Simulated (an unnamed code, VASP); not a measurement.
# AgBr (Bromargyrite) in two plane-wave programs

Wanted: the spread between two codes on one cell, functional and k mesh.

Method: plane waves, with VASP 6.6.1 beside it; G0W0 gap at PBE, in the unnamed code.

In doubt: one-shot GW on d or f shells is unsure, so the values of those runs are not to be relied on.

## (1) Starting point

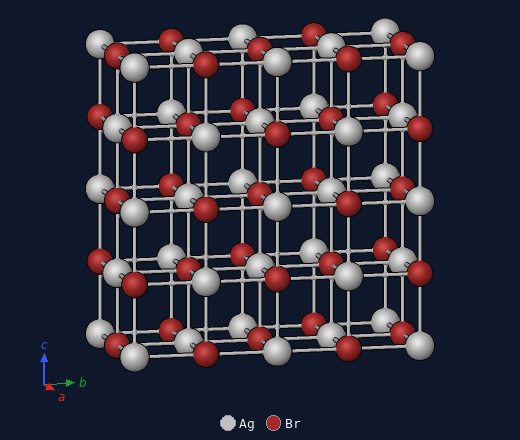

The cell as given, slightly off an axis (silver light grey, bromine red). 1×2×2 cells are drawn. This picture shows the conventional cell, with its axes. Some periodic images of atoms are drawn too.

As a file:

```cif
data_structure
_symmetry_space_group_name_H-M 'Fm-3m'
_symmetry_Int_Tables_number 225
_cell_length_a 5.7745
_cell_length_b 5.7745
_cell_length_c 5.7745
_cell_angle_alpha 90.000
_cell_angle_beta 90.000
_cell_angle_gamma 90.000
_cell_volume 192.55
loop_
_atom_site_label
_atom_site_type_symbol
_atom_site_symmetry_multiplicity
_atom_site_Wyckoff_symbol
_atom_site_fract_x
_atom_site_fract_y
_atom_site_fract_z
_atom_site_occupancy
Ag1 Ag 4 a 0.00000 0.00000 0.00000 1
Br1 Br 4 b 0.50000 0.00000 0.00000 1
```

## (2) VASP: G0W0 gap, PBE

Quasiparticle shifts depend on high empty states and on the cores, so they are the hardest test of two PAW sets.

Lines of VASP's logs that name or quote its potential files are left out.

File INCAR:

```
SYSTEM = AgBr
PREC = Accurate
ENCUT = 300
ISMEAR = 0
SIGMA = 0.01
LREAL = .FALSE.
GGA = PE
NBANDS = 144
ALGO = EVGW0
NELMGW = 1
ENCUTGW = 120
NOMEGA = 48
PRECFOCK = Fast
NBANDSGW = 24
LWAVE = .FALSE.
LCHARG = .FALSE.
```

File POSCAR:

```
AgBr
1.0
    0.0000000000      2.8872500000      2.8872500000
    2.8872500000      0.0000000000      2.8872500000
    2.8872500000      2.8872500000      0.0000000000
Ag Br
1 1
Direct
    0.0000000000      0.0000000000      0.0000000000
    0.5000000000      0.5000000000      0.5000000000
```

File KPOINTS:

```
Automatic mesh
0
Gamma
4 4 4
0 0 0
```

The projector-augmented-wave data sets are Ag_GW and Br_GW (PBE family, release 64).

Launch:

```
$ mpirun -np 8 vasp_std
```

Numbers of over 12 decimals in the logs are rounded to 6 here.

Log:

```text
[banner, memory and clock lines left out]
running    8 mpi-ranks, on    1 nodes
 distrk:  each k-point on    8 cores,    1 groups
 distr:  one band on    1 cores,    8 groups

 POSCAR found type information on POSCAR AgBr
 POSCAR found :  2 types and       2 ions
|                                                                             |
|           W    W    AA    RRRRR   N    N  II  N    N   GGGG   !!!           |
|           W    W   A  A   R    R  NN   N  II  NN   N  G    G  !!!           |
|           W    W  A    A  R    R  N N  N  II  N N  N  G       !!!           |
|           W WW W  AAAAAA  RRRRR   N  N N  II  N  N N  G  GGG   !            |
|           WW  WW  A    A  R   R   N   NN  II  N   NN  G    G                |
|           W    W  A    A  R    R  N    N  II  N    N   GGGG   !!!           |
|                                                                             |
|     For optimal performance we recommend to set                             |
|       NCORE = 2 up to number-of-cores-per-socket                            |
|     NCORE specifies how many cores store one orbital (NPAR=cpu/NCORE).      |
|     This setting can greatly improve the performance of VASP for DFT.       |
|     The default, NCORE=1 might be grossly inefficient on modern             |
|     multi-core architectures or massively parallel machines. Do your [...]  |
|     Unfortunately you need to use the default for GW and RPA                |
|     calculations (for HF NCORE is supported but not extensively tested      |
|     yet).                                                                   |
|                                                                             |

|                                                                             |
|           W    W    AA    RRRRR   N    N  II  N    N   GGGG   !!!           |
|           W    W   A  A   R    R  NN   N  II  NN   N  G    G  !!!           |
|           W    W  A    A  R    R  N N  N  II  N N  N  G       !!!           |
|           W WW W  AAAAAA  RRRRR   N  N N  II  N  N N  G  GGG   !            |
|           WW  WW  A    A  R   R   N   NN  II  N   NN  G    G                |
|           W    W  A    A  R    R  N    N  II  N    N   GGGG   !!!           |
|                                                                             |
|     The default for ENCUTGWSOFT is different in this version of VASP.       |
|     please manually set ENCUTGWSOFT =120 in the INCAR file.                 |
|                                                                             |

 LDA part: xc-table for (Slater+PW92), standard interpolation
 found WAVECAR, reading the header
 POSCAR, INCAR and KPOINTS ok, starting setup
 FFT: planning ... GRIDC
 FFT: planning ... GRID_SOFT
 FFT: planning ... GRID
 reading WAVECAR
 the WAVECAR file was read successfully
 initial charge from wavefunction

 The Fermi energy was updated, please check that it is located mid-gap
 values below the HOMO (VB) or above the LUMO (CB) will cause erroneous energies
 E-fermi :   3.8025

 calculate exact exchange contribution
 the WAVEDER file was read successfully
|                                                                             |
|           W    W    AA    RRRRR   N    N  II  N    N   GGGG   !!!           |
|           W    W   A  A   R    R  NN   N  II  NN   N  G    G  !!!           |
|           W    W  A    A  R    R  N N  N  II  N N  N  G       !!!           |
|           W WW W  AAAAAA  RRRRR   N  N N  II  N  N N  G  GGG   !            |
|           WW  WW  A    A  R   R   N   NN  II  N   NN  G    G                |
|           W    W  A    A  R    R  N    N  II  N    N   GGGG   !!!           |
|                                                                             |
|     Automatic setting of frequency mesh for GW failed. Frequency mesh       |
|     properly not suitable for determining QP energies. Consider             |
|     increasing number of kpoints.                                           |
|                                                                             |

energies w=
    0.000    0.000    0.372    0.000    0.742    0.000    1.108    0.000
    1.471    0.000    1.828    0.000    2.180    0.000    2.524    0.000
    2.862    0.000    3.195    0.000    3.520    0.000    3.841    0.000
    4.157    0.000    4.470    0.000    4.780    0.000    5.088    0.000
    5.397    0.000    5.706    0.000    6.018    0.000    6.334    0.000
    6.656    0.000    6.986    0.000    7.325    0.000    7.677    0.000
    8.043    0.000    8.428    0.000    8.833    0.000    9.264    0.000
    9.726    0.000   10.225    0.000   10.767    0.000   11.365    0.000
   12.026    0.000   12.767    0.000   13.609    0.000   14.574    0.000
   15.697    0.000   17.028    0.000   18.629    0.000   20.600    0.000
   23.089    0.000   26.332    0.000   30.731    0.000   37.031    0.000
   46.781    0.000   63.825    0.000  101.040    0.000  244.806    0.000
 responsefunction array rank=     152
 LDA part: xc-table for (Slater+PW92), standard interpolation

 allocating   6 responsefunctions rank=   152
 shmem allocating  48 responsefunctions rank=   152
 response function shared by NCSHMEM nodes    1
 Doing            6  frequencies on each core in blocks of           48
NQ=   1    0.0000    0.0000    0.0000,
|.........|.........|.........|.........|.........|.........|.........|.........
 performed        210000 updates of chi_q(r,r)
 total number of BLAS operations         31.65 Gflops
NQ=   2    0.2500    0.0000    0.0000,
|.........|.........|.........|.........|.........|.........|.........|.........
 performed        669000 updates of chi_q(r,r)
 total number of BLAS operations        114.39 Gflops
NQ=   3    0.5000    0.0000    0.0000,
|.........|.........|.........|.........|.........|.........|.........|.........
 performed       1004000 updates of chi_q(r,r)
 total number of BLAS operations        165.46 Gflops
NQ=   4    0.2500    0.2500    0.0000,
|.........|.........|.........|.........|.........|.........|.........|.........
 performed       1415000 updates of chi_q(r,r)
 total number of BLAS operations        238.51 Gflops
NQ=   5    0.5000    0.2500    0.0000,
|.........|.........|.........|.........|.........|.........|.........|.........
 performed       1985000 updates of chi_q(r,r)
 total number of BLAS operations        331.79 Gflops
NQ=   6   -0.2500    0.2500    0.0000,
|.........|.........|.........|.........|.........|.........|.........|.........
 performed       2486000 updates of chi_q(r,r)
 total number of BLAS operations        414.92 Gflops
NQ=   7    0.5000    0.5000    0.0000,
|.........|.........|.........|.........|.........|.........|.........|.........
 performed       2793000 updates of chi_q(r,r)
 total number of BLAS operations        470.29 Gflops
NQ=   8   -0.2500    0.5000    0.2500,
|.........|.........|.........|.........|.........|.........|.........|.........
 performed       3211000 updates of chi_q(r,r)
 total number of BLAS operations        539.66 Gflops
 resolving degeneracies of screened two electron integrals

 calculate QP shifts <psi_nk| G(iteration)W_0 |psi_nk>: iteration 1
 entering main loop
```

Parts of OUTCAR (step 2):

```text
ion  position               nearest neighbor table
   1  0.000  0.000  0.000-   2 2.89   2 2.89   2 2.89   2 2.89   2 2.89   2 2.89
   2  0.500  0.500  0.500-   1 2.89   1 2.89   1 2.89   1 2.89   1 2.89   1 2.89

  LATTYP: Found a face centered cubic cell.
 ALAT       =     5.7745000000

 Subroutine GETGRP returns: Found 48 space group operations
 (whereof 48 operations were pure point group operations)

The static configuration has the point symmetry O_h .

 Found      8 irreducible k-points:

   k-points           NKPTS =      8   k-points in BZ     NKDIM =     64   number of bands    NBANDS=    144

   dimension x,y,z NGX =    24 NGY =   24 NGZ =   24
   dimension x,y,z NGXF=    48 NGYF=   48 NGZF=   48

   ENCUT  =  300.0 eV  22.05 Ry    4.70 a.u.   5.77  5.77  5.77*2*pi/ulx,y,z

   NELECT =      18.0000    total number of electrons

  energy-cutoff  :      300.00
  volume of cell :       48.14
      direct lattice vectors                 reciprocal lattice vectors
     0.000000000  2.887250000  2.887250000    -0.173175167  0.173175167  0.173175167
     2.887250000  0.000000000  2.887250000     0.173175167 -0.173175167  0.173175167
     2.887250000  2.887250000  0.000000000     0.173175167  0.173175167 -0.173175167

 k-points in reciprocal lattice and weights: Automatic mesh
   0.00000000  0.00000000  0.00000000       0.016
   0.25000000  0.00000000  0.00000000       0.125
   0.50000000  0.00000000  0.00000000       0.062
   0.25000000  0.25000000  0.00000000       0.094
   0.50000000  0.25000000  0.00000000       0.375
  -0.25000000  0.25000000  0.00000000       0.188
   0.50000000  0.50000000  0.00000000       0.047
  -0.25000000  0.50000000  0.25000000       0.094

 E-fermi :   3.8025

 QP shifts <psi_nk| G(iteration)W_0 |psi_nk>: iteration 1
 for sc-GW calculations column KS-energies equals QP-energies in previous step
 and V_xc(KS)=  KS-energies - (<T + V_ion + V_H > + <T+V_H+V_ion>^1  + <V_x>^1)
 k-point   1 :       0.0000    0.0000    0.0000
  band No.  KS-energies  QP-energies   sigma(KS)   V_xc(KS)     V^pw_x(r,r')   Z            occupation Imag(sigma)
    ...
      6       0.7522      -0.7101     -16.6114     -14.5300     -21.3495       0.7025       2.0000       0.4078
      7       1.6070       0.7301     -14.1766     -12.9979     -16.5638       0.7439       2.0000       0.1819
      8       1.6070       0.7301     -14.1766     -12.9979     -16.5638       0.7439       2.0000       0.1819
      9       1.6070       0.7301     -14.1766     -12.9979     -16.5638       0.7439       2.0000       0.1819
     10       4.1250       4.3058      -9.4788      -9.7058      -5.5551       0.7964       0.0000      -0.0545
     11      13.3857      13.6443      -9.3876      -9.7208      -4.8479       0.7762       0.0000      -0.1710
     12      13.3857      13.6443      -9.3876      -9.7208      -4.8479       0.7762       0.0000      -0.1710
     13      13.3857      13.6443      -9.3876      -9.7208      -4.8479       0.7762       0.0000      -0.1710
    ...

 k-point   2 :       0.2500    0.0000    0.0000
  band No.  KS-energies  QP-energies   sigma(KS)   V_xc(KS)     V^pw_x(r,r')   Z            occupation Imag(sigma)
    ...
      6       0.8930      -0.6066     -16.6214     -14.5073     -21.2087       0.7093       2.0000       0.3742
      7       1.2197      -0.1309     -15.9517     -14.0764     -19.8502       0.7201       2.0000       0.3216
      8       2.7351       1.6872     -15.5418     -14.1446     -18.4244       0.7500       2.0000       0.2333
      9       2.7351       1.6872     -15.5418     -14.1446     -18.4244       0.7500       2.0000       0.2333
     10       6.3137       6.5563     -10.1724     -10.4822      -6.2176       0.7828       0.0000      -0.0606
     11      10.6179      10.8576      -9.1586      -9.4670      -4.4762       0.7772       0.0000      -0.1493
     12      11.6979      11.9777      -9.2082      -9.5668      -4.5172       0.7801       0.0000      -0.1702
     13      11.6979      11.9777      -9.2082      -9.5668      -4.5172       0.7801       0.0000      -0.1702
    ...

 k-point   3 :       0.5000    0.0000    0.0000
  band No.  KS-energies  QP-energies   sigma(KS)   V_xc(KS)     V^pw_x(r,r')   Z            occupation Imag(sigma)
    ...
      6       1.0432      -0.4631     -16.8277     -14.7089     -21.4283       0.7109       2.0000       0.3737
      7       1.3769      -0.0419     -16.4849     -14.5141     -20.6383       0.7199       2.0000       0.3392
      8       3.4799       2.4349     -16.0446     -14.6633     -18.9341       0.7566       2.0000       0.2375
      9       3.4799       2.4349     -16.0446     -14.6633     -18.9341       0.7566       2.0000       0.2375
     10       7.2420       7.3418      -8.1836      -8.3084      -4.2333       0.7999       0.0000      -0.0795
     11       9.9466      10.4366     -11.3774     -12.0337      -5.9459       0.7466       0.0000      -0.1976
     12      10.2582      10.5042      -8.9112      -9.2258      -4.4196       0.7819       0.0000      -0.1230
     13      10.2582      10.5042      -8.9112      -9.2258      -4.4196       0.7819       0.0000      -0.1230
    ...

 k-point   4 :       0.2500    0.2500    0.0000
  band No.  KS-energies  QP-energies   sigma(KS)   V_xc(KS)     V^pw_x(r,r')   Z            occupation Imag(sigma)
    ...
      6       0.8285      -0.6412     -16.7043     -14.6163     -21.4504       0.7039       2.0000       0.4071
      7       1.6630       0.5133     -15.4359     -13.8724     -18.6864       0.7354       2.0000       0.2583
      8       1.6630       0.5133     -15.4359     -13.8724     -18.6864       0.7354       2.0000       0.2583
      9       1.8662       0.6813     -15.2858     -13.6769     -18.5036       0.7365       2.0000       0.2872
     10       6.7086       6.9573     -11.0859     -11.4064      -7.1686       0.7762       0.0000      -0.0507
     11      10.1474      10.4104      -9.0858      -9.4239      -4.4788       0.7778       0.0000      -0.1363
     12      11.3174      11.4182      -8.7850      -8.9132      -4.6216       0.7869       0.0000      -0.1074
     13      12.9292      13.2219      -9.1451      -9.5253      -4.1874       0.7703       0.0000      -0.2239
    ...

[... 4 further parts left out ...]
```

## Following up the warning on the frequency grid

The log of VASP's run of step 2 flags a fault:

```text
 -----------------------------------------------------------------------------
|                                                                             |
|           W    W    AA    RRRRR   N    N  II  N    N   GGGG   !!!           |
|           W    W   A  A   R    R  NN   N  II  NN   N  G    G  !!!           |
|           W    W  A    A  R    R  N N  N  II  N N  N  G       !!!           |
|           W WW W  AAAAAA  RRRRR   N  N N  II  N  N N  G  GGG   !            |
|           WW  WW  A    A  R   R   N   NN  II  N   NN  G    G                |
|           W    W  A    A  R    R  N    N  II  N    N   GGGG   !!!           |
|                                                                             |
|     Automatic setting of frequency mesh for GW failed. Frequency mesh       |
|     properly not suitable for determining QP energies. Consider             |
|     increasing number of kpoints.                                           |
|                                                                             |
 -----------------------------------------------------------------------------
```

NOMEGA = 48 has to cover frequencies up to 245 eV, and near 10 eV its points are 0.50 eV apart. Its first step, 0.37 eV, is too large beside a starting gap of 0.65 eV. The warning suggests more k points, but the grid itself can be refined on the same mesh. Unless CSHIFT is set, fewer frequencies also mean a wider broadening of the response, and a wide broadening shifts the quasiparticle levels.

The cure is more frequencies, with the end of the grid's dense part (OMEGAMAX) set by hand. CSHIFT is fixed as well, or the broadening would change with every grid. After a fresh ground state and empty bands, the GW step runs with these changes:

```diff
-NOMEGA = 48
+NOMEGA = 384
+MAXMEM = 1400
+OMEGAMAX = 30
+CSHIFT = 0.2
```

MAXMEM only caps each rank's memory. Started by `mpirun -np 8 vasp_std`, it gives these band edges in OUTCAR:

```text
 k-point   3 :       0.5000    0.0000    0.0000
  band No.  KS-energies  QP-energies   sigma(KS)   V_xc(KS)     V^pw_x(r,r')   Z            occupation Imag(sigma)
    ...
      9       3.4799       2.4842     -15.9783     -14.6633     -18.9341       0.7572       2.0000       0.0405
    ...
 k-point   1 :       0.0000    0.0000    0.0000
  band No.  KS-energies  QP-energies   sigma(KS)   V_xc(KS)     V^pw_x(r,r')   Z            occupation Imag(sigma)
    ...
     10       4.1250       4.3319      -9.4465      -9.7058      -5.5551       0.7978       0.0000      -0.0368
```

All runs of the test:

| run | NOMEGA | OMEGAMAX (eV) | CSHIFT (eV) | spacing near 10 eV (eV) | grid warning | gap (eV) |
| --- | --- | --- | --- | --- | --- | --- |
| first run | 48 | default | default | 0.50 | yes | 1.871 |
| the same again | 48 | default | default | 0.50 | yes | 1.871 |
| test | 192 | 30 | 0.4 | 0.24 | no | 1.869 |
| test | 192 | 30 | 0.2 | 0.24 | no | 1.854 |
| rerun | 384 | 30 | 0.2 | 0.15 | no | 1.848 |

Doubling the grid from 192 to 384 points moves the gap by 7 meV, and the warning is gone. Halving the broadening from 0.4 to 0.2 eV moves it by 15 meV. The rerun is thus converged in the frequency integration to about 0.02 eV. Differences are taken before rounding. The first run was on 8 MPI ranks of Intel Xeon Platinum 8488C (Sapphire Rapids), shared host. The new runs used another build of VASP 6.6.1, on 8 MPI ranks of AMD EPYC (Zen 4) in a virtual machine, shared host.

The gap goes from 1.871 to 1.848 eV. So the coarse grid happened to matter little here, which only the rerun could show. The reruns keep the bands, response cutoff and k mesh of the first, so they say nothing about convergence in those.

(Continued in part 2 of 2.)

[Lines on the potential files, build, host, timing and source positions are cut from VASP's logs without a mark.]

[Logs are printed without paths, hosts, clocks, repeated set-up lines and the standing remarks that a program may print on its own settings, such as how far it seeks lower states.]

[Hosts, paths, dates, database ids (printed as entryN), source tags and the programs' standing remarks are cut or masked in the printed files.]
